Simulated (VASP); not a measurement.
Potential calculation of InGaN$_{2}$ (part 2 of 2)

InGaN$_{2}$ (interface cell, 16 atoms in the cell); Kohn-Sham DFT of a periodic cell, LDA, VASP PAW LDA potentials, recommended, no spin polarisation (VASP 6.6.1); cutoff 220 eV, 3×2×1 k-mesh, Gaussian smearing of 0.05 eV. 

Geometry of the input (Å; fractional positions):
```
3.3705  0.0000  0.0000
0.0000  5.4602  0.0000
0.0000  0.0000  11.7178
Ga 0.0000  0.0000  0.1476
Ga 0.5000  0.0000  0.3689
Ga 0.5000  0.5000  0.0738
Ga 0.0000  0.5000  0.2951
N  0.0000  0.6220  0.1476
N  0.5000  0.6220  0.3689
N  0.5000  0.1220  0.0738
N  0.0000  0.1220  0.2951
N  0.0000  0.6220  0.6285
N  0.5000  0.6220  0.9071
N  0.5000  0.1220  0.5356
N  0.0000  0.1220  0.8142
In 0.0000  0.0000  0.6285
In 0.5000  0.0000  0.9071
In 0.5000  0.5000  0.5356
In 0.0000  0.5000  0.8142
```

### Parts of OUTCAR, continued
```
     49      -0.9743      2.00000
     50      -0.2708      2.00000
     51       0.0343      2.00000
     52       0.1981      2.00000
     53       0.7739      2.00000
     54       1.9268      2.00000
     55       2.0837      2.00000
     56       2.1801      2.00000
     57       2.9022      2.00000
     58       2.9129      2.00000
     59       2.9232      2.00000
     60       3.8379      2.00000
     61       3.8540      2.00000
     62       4.2411      2.00000
     63       4.4532      2.00000
     64       4.8217      2.00000
     65       4.9531      2.00000
     66       5.1929      2.00000
     67       5.2255      2.00000
     68       5.3587      2.00000
     69       5.8437      2.00000
     70       5.8928      2.00000
     71       5.9079      2.00000
     72       6.0429      1.98180
     73       6.2099      0.01820
     74       8.5632      0.00000
     75       8.6882      0.00000
     76       8.6923      0.00000
     77       9.7480      0.00000
     78       9.9089      0.00000
     79      10.6963      0.00000
     80      11.2305      0.00000
     81      11.3512      0.00000
     82      12.2295      0.00000
     83      12.3499      0.00000
     84      12.7538      0.00000

 k-point     2 :       0.3333    0.0000    0.0000
  band No.  band energies     occupation
      1      -9.8600      2.00000
      2      -9.6733      2.00000
      3      -9.4708      2.00000
      4      -9.4621      2.00000
      5      -9.4026      2.00000
      6      -9.3951      2.00000
      7      -9.2777      2.00000
      8      -9.2757      2.00000
      9      -8.2126      2.00000
     10      -8.1755      2.00000
     11      -8.1678      2.00000
     12      -8.1490      2.00000
     13      -8.1453      2.00000
     14      -8.1174      2.00000
     15      -8.1009      2.00000
     16      -8.0947      2.00000
     17      -8.0930      2.00000
     18      -8.0878      2.00000
     19      -8.0417      2.00000
     20      -8.0150      2.00000
     21      -7.9703      2.00000
     22      -7.9603      2.00000
     23      -7.9574      2.00000
     24      -7.9386      2.00000
     25      -7.7758      2.00000
     26      -7.5697      2.00000
     27      -7.3714      2.00000
     28      -7.2768      2.00000
     29      -7.2541      2.00000
     30      -7.2423      2.00000
     31      -7.1843      2.00000
     32      -7.1723      2.00000
     33      -7.1377      2.00000
     34      -7.1225      2.00000
     35      -7.0842      2.00000
     36      -7.0672      2.00000
     37      -7.0288      2.00000
     38      -7.0145      2.00000
     39      -6.9522      2.00000
     40      -6.9213      2.00000
     41      -6.8824      2.00000
     42      -6.5775      2.00000
     43      -6.4122      2.00000
     44      -6.2317      2.00000
     45      -5.7865      2.00000
     46      -5.4247      2.00000
     47      -4.9815      2.00000
     48      -4.8383      2.00000
     49      -0.3560      2.00000
     50      -0.1467      2.00000
     51       0.2655      2.00000
     52       0.7090      2.00000
     53       0.8278      2.00000
     54       1.0735      2.00000
     55       1.1638      2.00000
     56       1.2973      2.00000
     57       1.7207      2.00000
     58       1.8329      2.00000
     59       2.2295      2.00000
     60       2.3293      2.00000
     61       3.1009      2.00000
     62       3.1711      2.00000
     63       3.1943      2.00000
     64       3.2741      2.00000
     65       3.4333      2.00000
     66       3.6452      2.00000
     67       4.3790      2.00000
     68       4.4807      2.00000
     69       4.9029      2.00000
     70       4.9473      2.00000
     71       5.0233      2.00000
     72       5.1153      2.00000
     73       9.0508      0.00000
     74       9.8614      0.00000
     75      10.0513      0.00000
     76      10.5202      0.00000
     77      10.6867      0.00000
     78      10.9666      0.00000
     79      11.5098      0.00000
     80      11.5420      0.00000
     81      11.8562      0.00000
     82      12.3703      0.00000
     83      12.4044      0.00000
     84      12.4756      0.00000

 k-point     3 :       0.0000    0.5000    0.0000
  band No.  band energies     occupation
      1      -9.8651      2.00000
      2      -9.8651      2.00000
      3      -9.4594      2.00000
      4      -9.4594      2.00000
      5      -9.3854      2.00000
      6      -9.3853      2.00000
      7      -9.2033      2.00000
      8      -9.2032      2.00000
      9      -8.2427      2.00000
     10      -8.2427      2.00000
     11      -8.1945      2.00000
     12      -8.1945      2.00000
     13      -8.1337      2.00000
     14      -8.1336      2.00000
     15      -8.1020      2.00000
     16      -8.1019      2.00000
     17      -8.0925      2.00000
     18      -8.0925      2.00000
     19      -8.0223      2.00000
     20      -8.0222      2.00000
     21      -8.0080      2.00000
     22      -8.0079      2.00000
     23      -7.9035      2.00000
     24      -7.9035      2.00000
     25      -7.8463      2.00000
     26      -7.8463      2.00000
     27      -7.3855      2.00000
     28      -7.3855      2.00000
     29      -7.3163      2.00000
     30      -7.3163      2.00000
     31      -7.3003      2.00000
     32      -7.3003      2.00000
     33      -7.2043      2.00000
     34      -7.2042      2.00000
     35      -7.1698      2.00000
     36      -7.1698      2.00000
     37      -6.9872      2.00000
     38      -6.9871      2.00000
     39      -6.9740      2.00000
     40      -6.9740      2.00000
     41      -6.9093      2.00000
     42      -6.9092      2.00000
     43      -6.6729      2.00000
     44      -6.6729      2.00000
     45      -6.4639      2.00000
     46      -6.4639      2.00000
     47      -5.7741      2.00000
     48      -5.7741      2.00000
     49      -0.3157      2.00000
     50      -0.3156      2.00000
     51       1.3161      2.00000
     52       1.3161      2.00000
     53       1.4124      2.00000
     54       1.4125      2.00000
     55       2.0800      2.00000
     56       2.0801      2.00000
     57       3.6071      2.00000
     58       3.6071      2.00000
     59       3.7414      2.00000
     60       3.7414      2.00000
     61       4.0900      2.00000
     62       4.0900      2.00000
     63       4.4143      2.00000
     64       4.4143      2.00000
     65       4.5987      2.00000
     66       4.5987      2.00000
     67       5.0705      2.00000
     68       5.0705      2.00000
     69       5.3863      2.00000
     70       5.3863      2.00000
     71       5.6562      2.00000
     72       5.6562      2.00000
     73       8.5308      0.00000
     74       8.5308      0.00000
     75       9.2726      0.00000
     76       9.2726      0.00000
     77       9.7919      0.00000
     78       9.7919      0.00000
     79       9.9126      0.00000
     80       9.9127      0.00000
     81      12.3259      0.00000
     82      12.3261      0.00000
     83      12.4882      0.00000
     84      12.4887      0.00000

 k-point     4 :       0.3333    0.5000    0.0000
  band No.  band energies     occupation
      1      -9.7218      2.00000
      2      -9.7218      2.00000
      3      -9.4157      2.00000
      4      -9.4157      2.00000
      5      -9.3569      2.00000
      6      -9.3568      2.00000
      7      -9.2128      2.00000
      8      -9.2128      2.00000
      9      -8.1958      2.00000
     10      -8.1957      2.00000
     11      -8.1663      2.00000
     12      -8.1662      2.00000
     13      -8.1327      2.00000
     14      -8.1327      2.00000
     15      -8.1083      2.00000
     16      -8.1082      2.00000
     17      -8.0981      2.00000
     18      -8.0981      2.00000
     19      -8.0317      2.00000
     20      -8.0316      2.00000
     21      -7.9663      2.00000
     22      -7.9663      2.00000
     23      -7.9523      2.00000
     24      -7.9522      2.00000
     25      -7.6317      2.00000
     26      -7.6317      2.00000
     27      -7.3013      2.00000
     28      -7.3012      2.00000
     29      -7.2754      2.00000
     30      -7.2754      2.00000
     31      -7.1951      2.00000
     32      -7.1951      2.00000
     33      -7.1045      2.00000
     34      -7.1045      2.00000
     35      -7.0715      2.00000
     36      -7.0714      2.00000
     37      -7.0220      2.00000
     38      -7.0220      2.00000
     39      -6.9589      2.00000
     40      -6.9589      2.00000
     41      -6.8817      2.00000
     42      -6.8817      2.00000
     43      -6.2265      2.00000
     44      -6.2265      2.00000
     45      -5.7827      2.00000
     46      -5.7827      2.00000
     47      -5.3234      2.00000
     48      -5.3234      2.00000
     49      -0.3625      2.00000
     50      -0.3625      2.00000
     51       0.0879      2.00000
     52       0.0879      2.00000
     53       0.6150      2.00000
     54       0.6150      2.00000
     55       1.3051      2.00000
     56       1.3051      2.00000
     57       2.0525      2.00000
     58       2.0525      2.00000
     59       3.4748      2.00000
     60       3.4748      2.00000
     61       3.7290      2.00000
     62       3.7290      2.00000
     63       3.9726      2.00000
     64       3.9726      2.00000
     65       4.0244      2.00000
     66       4.0244      2.00000
     67       4.1989      2.00000
     68       4.1990      2.00000
     69       4.5845      2.00000
     70       4.5845      2.00000
     71       4.7584      2.00000
     72       4.7585      2.00000
     73       9.6122      0.00000
     74       9.6122      0.00000
     75       9.7925      0.00000
     76       9.7925      0.00000
     77      10.3717      0.00000
     78      10.3717      0.00000
     79      11.1433      0.00000
     80      11.1433      0.00000
     81      12.1662      0.00000
     82      12.1819      0.00000
     83      12.4758      0.00000
     84      12.4883      0.00000
 [bands above 84 left out]

------------------------ aborting loop because EDIFF is reached ----------------------------------------

  FORCE on cell =-STRESS in cart. coord.  units (eV):
  Direction    XX          YY          ZZ          XY          YZ          ZX
  --------------------------------------------------------------------------------------
  -------------------------------------------------------------------------------------
  Total      -90.1158008    -87.9351667    -86.6690828      0.0000000      0.0000000      0.0000000
  in kB     -669.5307749   -653.3293805   -643.9227937      0.0000000      0.0000000      0.0000000
  external PRESSURE =    -655.5943164 kB  Pullay stress =       0.0000000 kB

 VOLUME and BASIS-vectors are now :
 -----------------------------------------------------------------------------
  energy-cutoff  :      220.00
  volume of cell :      215.65
      direct lattice vectors                 reciprocal lattice vectors
     3.370472948  0.000000000  0.000000000     0.296694267  0.000000000  0.000000000
     0.000000000  5.460166176  0.000000000     0.000000000  0.183144609  0.000000000
     0.000000000  0.000000000 11.717751359     0.000000000  0.000000000  0.085340606

 POSITION                                       TOTAL-FORCE (eV/Angst)
 -----------------------------------------------------------------------------------
      0.00000      0.00000      1.72920         0.000000     -0.564332     -1.323351
      1.68524      0.00000      4.32301         0.000000     -0.283954      0.907275
      1.68524      2.73008      0.86460         0.000000     -0.283954     -0.907275
      0.00000      2.73008      3.45841         0.000000     -0.564332      1.323351
      0.00000      3.39622      1.72920         0.000000      0.709644     -1.544059
      1.68524      3.39622      4.32301         0.000000      0.881760     -1.629607
      1.68524      0.66614      0.86460         0.000000      0.881760      1.629607
      0.00000      0.66614      3.45841         0.000000      0.709644      1.544059
      0.00000      3.39622      7.36432         0.000000     -0.789167      1.226919
      1.68524      3.39622     10.62939         0.000000     -1.073178      1.218334
      1.68524      0.66614      6.27597         0.000000     -1.073178     -1.218334
      0.00000      0.66614      9.54104         0.000000     -0.789167     -1.226919
      0.00000      0.00000      7.36432         0.000000      0.700688      0.966516
      1.68524      0.00000     10.62939         0.000000      0.418539     -0.849852
      1.68524      2.73008      6.27597         0.000000      0.418539      0.849852
      0.00000      2.73008      9.54104         0.000000      0.700688     -0.966516
 -----------------------------------------------------------------------------------
    total drift:                               -0.000000     -0.002604      0.000423

  FREE ENERGIE OF THE ION-ELECTRON SYSTEM (eV)
  ---------------------------------------------------
  free  energy   TOTEN  =      -101.1769023694 eV

  energy  without entropy=     -101.1763240126  energy(sigma->0) =     -101.17661319
```

### CONTCAR
```
InGaN2
   1.00000000000000
     3.3704729479000002    0.0000000000000000    0.0000000000000000
     0.0000000000000000    5.4601661756000004    0.0000000000000000
     0.0000000000000000    0.0000000000000000   11.7177513591999993
  Ga              N               In
     4     8     4
Direct
     0.0000000000000000    0.0000000000000000    0.1475712684000001
     0.5000000000000000    0.0000000000000000    0.3689281708999985
     0.5000000000000000    0.5000000000000000    0.0737856342000001
     0.0000000000000000    0.5000000000000000    0.2951425366999985
     0.0000000000000000    0.6219999999999999    0.1475712684000001
     0.5000000000000000    0.6219999999999999    0.3689281708999985
     0.5000000000000000    0.1219999999999999    0.0737856342000001
     0.0000000000000000    0.1219999999999999    0.2951425366999985
     0.0000000000000000    0.6219999999999999    0.6284758700999973
     0.5000000000000000    0.6219999999999999    0.9071189674999971
     0.5000000000000000    0.1219999999999999    0.5355948376000015
     0.0000000000000000    0.1219999999999999    0.8142379350000013
     0.0000000000000000    0.0000000000000000    0.6284758700999973
     0.5000000000000000    0.0000000000000000    0.9071189674999971
     0.5000000000000000    0.5000000000000000    0.5355948376000015
     0.0000000000000000    0.5000000000000000    0.8142379350000013

  0.00000000E+00  0.00000000E+00  0.00000000E+00
  0.00000000E+00  0.00000000E+00  0.00000000E+00
  0.00000000E+00  0.00000000E+00  0.00000000E+00
  0.00000000E+00  0.00000000E+00  0.00000000E+00
  0.00000000E+00  0.00000000E+00  0.00000000E+00
  0.00000000E+00  0.00000000E+00  0.00000000E+00
  0.00000000E+00  0.00000000E+00  0.00000000E+00
  0.00000000E+00  0.00000000E+00  0.00000000E+00
  0.00000000E+00  0.00000000E+00  0.00000000E+00
  0.00000000E+00  0.00000000E+00  0.00000000E+00
  0.00000000E+00  0.00000000E+00  0.00000000E+00
  0.00000000E+00  0.00000000E+00  0.00000000E+00
  0.00000000E+00  0.00000000E+00  0.00000000E+00
  0.00000000E+00  0.00000000E+00  0.00000000E+00
  0.00000000E+00  0.00000000E+00  0.00000000E+00
  0.00000000E+00  0.00000000E+00  0.00000000E+00
```

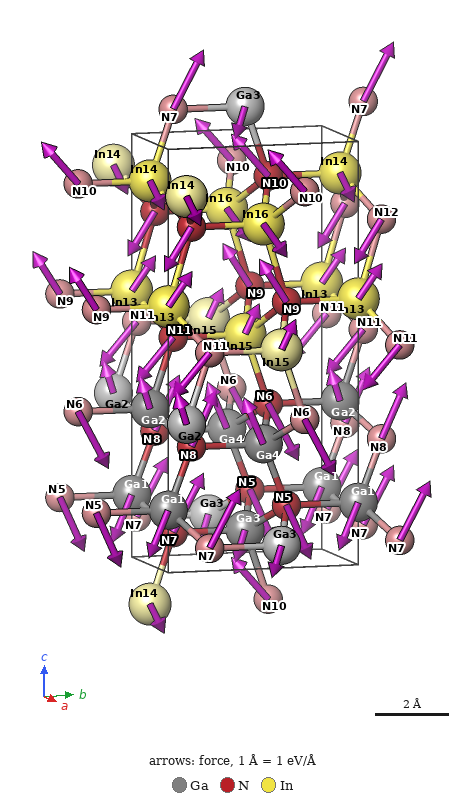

*Forces on the atoms as pink arrows (ball-and-stick view of the cell of the calculation, seen slightly off an axis; neighbours outside the cell are drawn fainter; atoms are numbered from 1 in the order of the input).*

The largest act on N6, N7 (1.85 eV/Å); N5, N8 (1.70 eV/Å); N10, N11 (1.62 eV/Å); N9, N12 (1.46 eV/Å), among others. 

### Summary

| quantity | value |
| --- | --- |
| outcome | converged |
| electrons treated | 144 |
| free energy | −101.1769 eV |
| gap on the k-point mesh | 0.17 eV |
| largest force (length of the vector) | 1.853 eV/Å |
| wall time | 33 s (CPU time 3.8 min) |
| peak memory | 0.1 GiB |

The mesh needn't hold the band edges, so the true gap of this method can differ. The k-point mesh may be coarse for a cell of this size, so the results may not be converged.

Hardware: 8 MPI ranks of AMD EPYC 7R43 (Zen 3). The host was shared with other jobs.

Checking the settings:

There is a fault in the input of the VASP run above. ENCUT = 220 eV lies below the default cutoff (ENMAX) of the N potential. An incomplete basis shows most in the stress, where it acts as a false pressure (Pulay stress), and so also in a relaxed cell. The usual choice for stresses is about 1.3 times the largest ENMAX.

The run was repeated with this line in the INCAR, and nothing else changed:

```
ENCUT = 520
```

|  | first run | second run |
| --- | --- | --- |
| pressure (GPa) | -65.56 | -3.81 |
| gap on the k mesh (eV) | 0.17 | 0.18 |
| largest force on an atom (eV/Å) | 1.853 | 1.742 |

With the change the pressure rises by 61.75 GPa and the largest force falls by 0.111 eV/Å. As far as this setting goes, the second run's values are the better ones. The other settings and the input cell are as before, and weren't tested.

Both runs used VASP 6.6.1, the later one in a build with local bug fixes that don't change this comparison. The second took 9.7 min on one core of an Intel Xeon Platinum 8375C, on a shared host.

Launch command:

```sh
cat potpaw_LDA.64/Ga_d/POTCAR potpaw_LDA.64/N/POTCAR potpaw_LDA.64/In_d/POTCAR > POTCAR
mpirun -np 8 vasp_std > vasp.out
```
